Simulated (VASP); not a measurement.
## Ti: geometry relaxation (part 3 of 5)

Ti (P6₃/mmc, 2 atoms in the cell); Kohn-Sham DFT of a periodic cell, PBE, VASP PAW PBE potentials, recommended, no spin polarisation (VASP 6.6.1); cutoff 200 eV, 18×18×10 k-mesh, Gaussian smearing of 0.1 eV. The structure derives from an entry of the Crystallography Open Database.

Geometry of the input (Å; fractional positions):
```
2.8028  -0.0000  0.0000
-1.4014  2.4273  0.0000
-0.0000  0.0000  4.4288
Ti 0.3333  0.6667  0.2500
Ti 0.6667  0.3333  0.7500
```

**OSZICAR, continued**
```
RMM:   6    -0.150929522500E+02    0.17444E-05   -0.78916E-07  6429   0.504E-03    0.184E-03
RMM:   7    -0.150929483515E+02    0.38985E-05   -0.24232E-07  5054   0.311E-03    0.272E-03
RMM:   8    -0.150929551405E+02   -0.67890E-05   -0.36984E-07  5719   0.338E-03    0.631E-04
RMM:   9    -0.150929547306E+02    0.40985E-06   -0.91200E-08  3583   0.197E-03    0.424E-04
RMM:  10    -0.150929547264E+02    0.42314E-08   -0.10509E-07  3680   0.178E-03
   9 F= -.15092955E+02 E0= -.15088134E+02  d E =-.161397E-04
       N       E                     dE             d eps       ncg     rms          rms(c)
DAV:   1    -0.150930991476E+02   -0.14442E-03   -0.36232E-03  8928   0.827E-01    0.942E-02
RMM:   2    -0.150929943718E+02    0.10478E-03   -0.38520E-04  7749   0.210E-01    0.301E-02
RMM:   3    -0.150929810410E+02    0.13331E-04   -0.19478E-04  8403   0.114E-01    0.176E-02
RMM:   4    -0.150929789840E+02    0.20570E-05   -0.32665E-05  8492   0.567E-02    0.410E-03
RMM:   5    -0.150929754660E+02    0.35180E-05   -0.23978E-05  9088   0.338E-02    0.625E-03
RMM:   6    -0.150929713237E+02    0.41423E-05   -0.69388E-06  9021   0.147E-02    0.522E-03
RMM:   7    -0.150929598557E+02    0.11468E-04   -0.32364E-06  7839   0.826E-03    0.845E-03
RMM:   8    -0.150929791881E+02   -0.19332E-04   -0.27177E-06  7713   0.119E-02    0.150E-03
RMM:   9    -0.150929772477E+02    0.19404E-05   -0.14247E-06  6557   0.490E-03    0.152E-03
RMM:  10    -0.150929754098E+02    0.18380E-05   -0.71368E-07  5052   0.332E-03    0.185E-03
RMM:  11    -0.150929748216E+02    0.58816E-06   -0.31436E-07  4328   0.270E-03    0.186E-03
RMM:  12    -0.150929764386E+02   -0.16170E-05   -0.24728E-07  5246   0.270E-03    0.107E-03
RMM:  13    -0.150929774659E+02   -0.10273E-05   -0.15045E-07  3850   0.210E-03    0.599E-04
RMM:  14    -0.150929779875E+02   -0.52165E-06   -0.10935E-07  4506   0.207E-03    0.387E-04
RMM:  15    -0.150929784399E+02   -0.45237E-06   -0.75532E-08  3325   0.170E-03    0.408E-04
RMM:  16    -0.150929788552E+02   -0.41530E-06   -0.54041E-08  2975   0.162E-03    0.352E-04
RMM:  17    -0.150929788347E+02    0.20466E-07   -0.67912E-08  2845   0.157E-03
  10 F= -.15092979E+02 E0= -.15088157E+02  d E =-.402480E-04
       N       E                     dE             d eps       ncg     rms          rms(c)
DAV:   1    -0.150929834234E+02   -0.45682E-05   -0.13127E-04  8864   0.158E-01    0.178E-02
RMM:   2    -0.150929827236E+02    0.69982E-06   -0.13946E-05  7752   0.399E-02    0.559E-03
RMM:   3    -0.150929808311E+02    0.18924E-05   -0.70809E-06  8421   0.216E-02    0.336E-03
RMM:   4    -0.150929798423E+02    0.98883E-06   -0.12586E-06  6880   0.109E-02    0.818E-04
RMM:   5    -0.150929788219E+02    0.10204E-05   -0.10105E-06  6648   0.725E-03    0.131E-03
RMM:   6    -0.150929780435E+02    0.77843E-06   -0.23089E-07  4993   0.341E-03    0.110E-03
RMM:   7    -0.150929766104E+02    0.14331E-05   -0.15695E-07  3904   0.224E-03    0.133E-03
RMM:   8    -0.150929782026E+02   -0.15922E-05   -0.10756E-07  4707   0.249E-03    0.619E-04
RMM:   9    -0.150929787625E+02   -0.55985E-06   -0.96568E-08  3217   0.176E-03    0.334E-04
RMM:  10    -0.150929788965E+02   -0.13403E-06   -0.39322E-08  2710   0.148E-03    0.246E-04
RMM:  11    -0.150929788800E+02    0.16444E-07   -0.31278E-08  2256   0.145E-03
  11 F= -.15092979E+02 E0= -.15088157E+02  d E =-.402933E-04
```

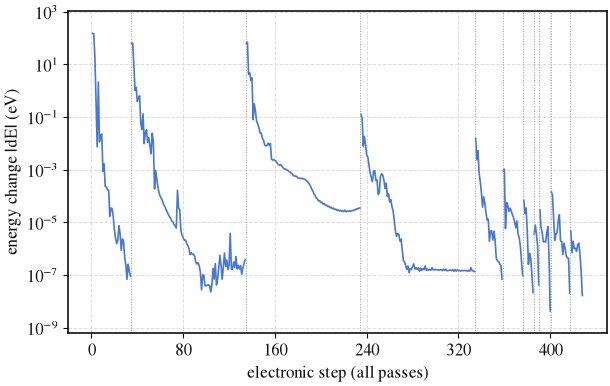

Fig. 1: Convergence of the self-consistent field: energy change |dE| against the electronic step. Each stretch between dotted lines is the SCF of one geometry step of a relaxation. The 11 ionic steps take 5 to 100 electronic steps each. The density is held fixed in the first few steps, and dE rises again when its update begins.

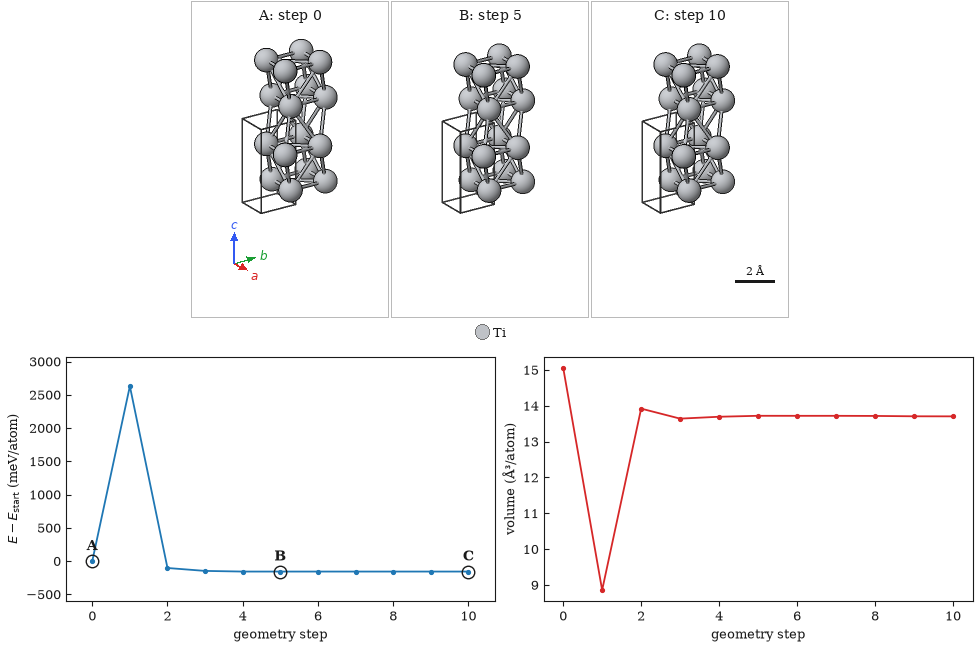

Fig. 2: Frames of the relaxation (ball-and-stick view of the cell of the calculation, repeated 2 × 2 × 2, seen slightly off an axis) above the curves, on which the letters mark them (steps are counted from 0).

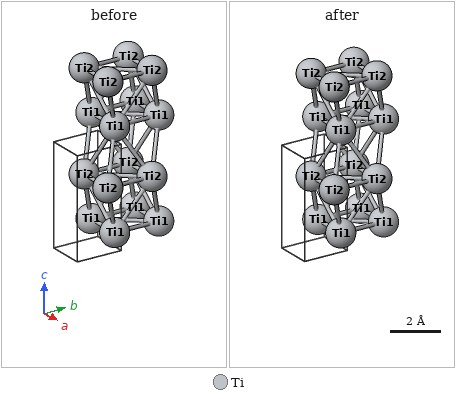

Fig. 3: Before (left) and after (right) the relaxation, at one scale (ball-and-stick view of the cell of the calculation, repeated 2 × 2 × 2, seen slightly off an axis). After 10 geometry steps the energy has fallen by 156 meV per atom. All forces vanish by symmetry, so only the cell relaxes. No atom moves by more than 0.005 Å relative to the cell. Cell: a = b 2.803 → 2.716 Å (−3.1 %), c 4.429 → 4.291 Å (−3.1 %). Volume −9.0 %. Among the contacts that change: Ti1–Ti1 2.803 → 2.716 Å, Ti1–Ti2 2.743 → 2.658 Å. The space group stays P6_3/mmc (No. 194). (Atoms are counted from 1 in the order of the input.)

**Parts of OUTCAR**
```
SYSTEM = Ti
   PREC = Accurate
   ENCUT = 200
   EDIFF = 1E-7
   ISMEAR = 0
   LREAL = .FALSE.
   LASPH = .TRUE.
   NELM = 100
   ISIF = 3
   GGA = PE
   IBRION = 2
   NSW = 80
   EDIFFG = -0.002

 ion  position               nearest neighbor table
   1  0.333  0.667  0.250-   2 2.74   2 2.74   2 2.74   2 2.74   2 2.74   2 2.74
   2  0.667  0.333  0.750-   1 2.74   1 2.74   1 2.74   1 2.74   1 2.74   1 2.74

  LATTYP: Found a hexagonal cell.
 ALAT       =     2.8028498445
 C/A-ratio  =     1.5800913407

  Lattice vectors:

 A1 = (   2.8028498445,   0.0000000000,   0.0000000000)
 A2 = (  -1.4014249223,   2.4273391674,   0.0000000000)
 A3 = (   0.0000000000,   0.0000000000,   4.4287587686)

Analysis of symmetry for initial positions (statically):
=====================================================================
 Subroutine PRICEL returns:
 Original cell was already a primitive cell.

 Routine SETGRP: Setting up the symmetry group for a
 hexagonal supercell.

 Subroutine GETGRP returns: Found 24 space group operations
 (whereof 12 operations were pure point group operations)
 out of a pool of 24 trial point group operations.

The static configuration has the point symmetry D_3d.
 The point group associated with its full space group is D_6h.

Analysis of symmetry for dynamics (positions and initial velocities):
=====================================================================
 Subroutine PRICEL returns:
 Original cell was already a primitive cell.

 Routine SETGRP: Setting up the symmetry group for a
 hexagonal supercell.

 Subroutine GETGRP returns: Found 24 space group operations
 (whereof 12 operations were pure point group operations)
 out of a pool of 24 trial point group operations.

The dynamic configuration has the point symmetry D_3d.
 The point group associated with its full space group is D_6h.

 Subroutine INISYM returns: Found 24 space group operations
 (whereof 12 operations are pure point group operations),
 and found     1 'primitive' translations

----------------------------------------------------------------------------------------

                                     Primitive cell

  volume of cell :      30.1309

  direct lattice vectors                    reciprocal lattice vectors
     2.802849844  0.000000000  0.000000000     0.356779726  0.205986871  0.000000000
    -1.401424922  2.427339167  0.000000000     0.000000000  0.411973742  0.000000000
     0.000000000  0.000000000  4.428758769     0.000000000  0.000000000  0.225796900

  length of vectors
     2.802849844  2.802849844  4.428758769     0.411973742  0.411973742  0.225796900

  position of ions in fractional coordinates (direct lattice)
     0.333333330  0.666666670  0.250000000
     0.666666670  0.333333330  0.750000000

  ion indices of the primitive-cell ions
   primitive index   ion index
                 1           1
                 2           2

----------------------------------------------------------------------------------------

 KPOINTS: regular mesh

Automatic generation of k-mesh.
 Grid dimensions read from file:
 generate k-points for:   18   18   10

 Generating k-lattice:

  Cartesian coordinates                     Fractional coordinates (reciprocal lattice)
     0.019821096  0.011443715  0.000000000     0.055555556  0.000000000  0.000000000
     0.000000000  0.022887430  0.000000000     0.000000000  0.055555556  0.000000000
     0.000000000  0.000000000  0.022579690     0.000000000  0.000000000  0.100000000

  Length of vectors
     0.022887430  0.022887430  0.022579690

  Shift w.r.t. Gamma in fractional coordinates (k-lattice)
     0.000000000  0.000000000  0.000000000

 Subroutine IBZKPT returns following result:
 ===========================================

 Found    222 irreducible k-points:

 Following reciprocal coordinates:
            Coordinates               Weight
  0.000000  0.000000  0.000000      1.000000
  0.055556  0.000000  0.000000      6.000000
  0.111111  0.000000  0.000000      6.000000
  0.166667  0.000000  0.000000      6.000000
  0.222222  0.000000  0.000000      6.000000
  0.277778  0.000000  0.000000      6.000000
  0.333333  0.000000  0.000000      6.000000
  0.388889  0.000000  0.000000      6.000000
  0.444444  0.000000  0.000000      6.000000
  0.500000  0.000000  0.000000      3.000000
  0.055556  0.055556  0.000000      6.000000
  0.111111  0.055556  0.000000     12.000000
  0.166667  0.055556  0.000000     12.000000
  0.222222  0.055556  0.000000     12.000000
  0.277778  0.055556  0.000000     12.000000
  0.333333  0.055556  0.000000     12.000000
  0.388889  0.055556  0.000000     12.000000
  0.444444  0.055556  0.000000     12.000000
  0.111111  0.111111  0.000000      6.000000
  0.166667  0.111111  0.000000     12.000000
  0.222222  0.111111  0.000000     12.000000
  0.277778  0.111111  0.000000     12.000000
  0.333333  0.111111  0.000000     12.000000
  0.388889  0.111111  0.000000     12.000000
 [... further k-points ...]
   k-points           NKPTS =    222   k-points in BZ     NKDIM =    222   number of bands    NBANDS=     16
   number of dos      NEDOS =    301   number of ions     NIONS =      2
   total plane-waves  NPLWV =   3920
   dimension x,y,z NGX =    14 NGY =   14 NGZ =   20
   dimension x,y,z NGXF=    28 NGYF=   28 NGZF=   40
   ions per type =               2
   NGX,Y,Z   is equivalent  to a cutoff of   8.30,  8.30,  7.51 a.u.
   NGXF,Y,Z  is equivalent  to a cutoff of  16.61, 16.61, 15.02 a.u.
 SYSTEM =  Ti
   PREC   = accura    normal or accurate (medium, high low for compatibility)
   ISTART =      0    job   : 0-new  1-cont  2-samecut
   ICHARG =      2    charge: 1-file 2-atom 10-const
   ISPIN  =      1    spin polarized calculation?
   LNONCOLLINEAR =      F non collinear calculations
   LSORBIT =      F    spin-orbit coupling
   LASPH  =      T    aspherical Exc in radial PAW
   ENCUT  =  200.0 eV  14.70 Ry    3.83 a.u.   3.23  3.23  5.11*2*pi/ulx,y,z
   NELM   =    100;   NELMIN=  2; NELMDL= -5     # of ELM steps
   EDIFF  = 0.1E-06   stopping-criterion for ELM
   LREAL  =      F    real-space projection
   EDIFFG = -.2E-02   stopping-criterion for IOM
   NSW    =     80    number of steps for IOM
   IBRION =      2    ionic relax: 0-MD 1-quasi-New 2-CG
   NFREE  =      1    steps in history (QN), initial steepest desc. (CG)
   ISIF   =      3    stress and relaxation
   ISYM   =      2    0-nonsym 1-usesym 2-fastsym
   POTIM  = 0.5000    time-step for ionic-motion
   TEBEG  =    0.0;   TEEND  =   0.0 temperature during run
   PSTRESS=    0.0 pullay stress
   NELECT =      24.0000    total number of electrons
   NUPDOWN=      -1.0000    fix difference up-down
   EMIN   =  10.00;   EMAX   =-10.00  energy-range for DOS
   EFERMI =   0.00;   METHOD = LEGACY
   ISMEAR =     0;   SIGMA  =   0.10  broadening in eV -4-tet -1-fermi 0-gaus
   EFERMI_NEDOS =   21; number of points for ismear=-14 and -15
   IALGO  =     68    algorithm
   IMIX   =      4    mixing-type and parameters
     AMIX     =   0.40;   BMIX     =  1.00
     AMIX_MAG =   1.60;   BMIX_MAG =  1.00
  volume/ion in A,a.u.               =      15.07       101.67
  Fermi-wavevector in a.u.,A,eV,Ry     =   1.517543  2.867741 31.333376  2.302938
  Thomas-Fermi vector in A             =   2.626785
   LORBIT       =      0    0 simple, 1 ext, 2 COOP (PROOUT), +10 PAW based schemes
   GGA     = PE    functional components
   LHFCALC =     F    Hartree Fock is set to
   AEXX    =    0.0000 exact exchange contribution
   IVDW    =     0    specifies the selected vdW correction
   LEPSILON=     F    determine dielectric tensor
   LRPA    =     F    only Hartree local field effects (RPA)
 conjugate gradient relaxation of ions
 non-spin polarized calculation
 RMM-DIIS sequential band-by-band and
 Gauss-broadening in eV      SIGMA  =   0.10
  energy-cutoff  :      200.00
  volume of cell :       30.13
 maximum number of plane-waves:       214
 NGX is ok and might be reduce to    14
   NGX =  7   NGY =  7   NGZ = 11

--------------------------------------- Ionic step        1  -------------------------------------------

 number of electron      24.0000026 magnetization

 Free energy of the ion-electron system (eV)
  ---------------------------------------------------
  ext. energy  EPLUGINS =         0.00000000
  ---------------------------------------------------
  free energy    TOTEN  =       -14.78017848 eV

  energy without entropy =      -14.77118992  energy(sigma->0) =      -14.77568420

 E-fermi :   9.9830     XC(G=0): -12.1913

 val. band max:        9.9825284404   @ k =   0.1667   0.0000   0.2000
 cond. band min:      10.0007644587   @ k =   0.1111   0.0556   0.0000
 fundamental gap:      0.0182360183
 Fermi energy:         9.9829554979

 k-point     1 :       0.0000    0.0000    0.0000
  band No.  band energies     occupation
      1     -46.9708      2.00000
      2     -46.7017      2.00000
      3     -23.7146      2.00000
      4     -22.7472      2.00000
      5     -22.7472      2.00000
      6     -22.6271      2.00000
      7     -22.6049      2.00000
      8     -22.6049      2.00000
      9       3.8370      2.00000
     10       7.1097      2.00000
     11      10.8441      0.00000
     12      10.8441      0.00000
     13      10.9934      0.00000
     14      11.2273      0.00000
     15      11.3609      0.00000
     16      11.3609      0.00000

 k-point     2 :       0.0556    0.0000    0.0000
  band No.  band energies     occupation
      1     -46.9500      2.00000
      2     -46.6970      2.00000
      3     -23.7036      2.00000
      4     -22.7668      2.00000
      5     -22.7536      2.00000
      6     -22.6252      2.00000
      7     -22.6242      2.00000
      8     -22.6065      2.00000
      9       4.0442      2.00000
     10       7.1888      2.00000
     11      10.6345      0.00000
     12      10.9216      0.00000
     13      10.9833      0.00000
     14      11.1932      0.00000
     15      11.3167      0.00000
     16      11.4429      0.00000

 k-point     3 :       0.1111    0.0000    0.0000
  band No.  band energies     occupation
      1     -46.9304      2.00000
      2     -46.7117      2.00000
      3     -23.6752      2.00000
      4     -22.8366      2.00000
      5     -22.7785      2.00000
      6     -22.6873      2.00000
      7     -22.6404      2.00000
      8     -22.6144      2.00000
      9       4.3449      2.00000
     10       7.3306      2.00000
     11      10.2826      0.00002
     12      10.4107      0.00000
     13      11.0487      0.00000
     14      11.1953      0.00000
     15      11.4541      0.00000
     16      11.6578      0.00000

 k-point     4 :       0.1667    0.0000    0.0000
  band No.  band energies     occupation
      1     -46.8977      2.00000
      2     -46.6933      2.00000
      3     -23.6255      2.00000
      4     -22.9316      2.00000
      5     -22.8064      2.00000
      6     -22.7770      2.00000
      7     -22.6630      2.00000
      8     -22.6260      2.00000
      9       4.8360      2.00000
     10       7.6561      2.00000
     11       9.7913      1.99329
     12       9.9228      1.60497
     13      11.0256      0.00000
     14      11.3717      0.00000
     15      11.4299      0.00000
     16      11.4988      0.00000

 k-point     5 :       0.2222    0.0000    0.0000
  band No.  band energies     occupation
      1     -46.8576      2.00000
      2     -46.6784      2.00000
      3     -23.5601      2.00000
      4     -23.0495      2.00000
      5     -22.8949      2.00000
      6     -22.8413      2.00000
      7     -22.6861      2.00000
      8     -22.6381      2.00000
      9       5.4702      2.00000
     10       7.9393      2.00000
     11       9.2097      2.00000
     12       9.6004      2.00000
     13      10.8626      0.00000
     14      11.2521      0.00000
     15      11.3149      0.00000
     16      11.9281      0.00000

 [... the levels of 18 k-points are left out ...]
```

(Continued in part 4 of 5.)

Run time: the PBE cell relaxation behind this (2 atoms in its input) took 13 min (wall time) on one MPI rank of Intel Xeon Platinum 8259CL (Skylake/Cascade Lake). Command: `mpirun -np 1 vasp_std > vasp.out`. The host was shared with other jobs, which can slow a run.

A closer look at the VASP input:

A setting needs another look in the VASP run above. ENCUT = 200 eV lies below the default cutoff (ENMAX) of the Ti_sv potential. An incomplete basis shows most in the stress, where it acts as a false pressure (Pulay stress), and so also in a relaxed cell. The usual choice for stresses is about 1.3 times the largest ENMAX.

So the calculation was run again with this line in the INCAR, and nothing else changed:

```
ENCUT = 360
```

|  | first run | second run |
| --- | --- | --- |
| relaxed volume per atom (Å³) | 13.71 | 17.28 |
| relaxed length of the first cell vector (Å) | 2.716 | 2.932 |
| relaxed length of the third cell vector (Å) | 4.291 | 4.644 |

With the change the relaxed volume per atom grows by 3.57 Å³ (26 %). As far as this setting goes, the second run's values are the better ones. But the second run ends far from its input cell, whose plane waves it kept, so it should be relaxed again from there. The other settings and the input cell are as before, and weren't tested.

Both runs used VASP 6.6.1, the later one in a build with local bug fixes that don't change this comparison. The second took 12 min on one core of an Intel Xeon 6975P-C, on a shared host.
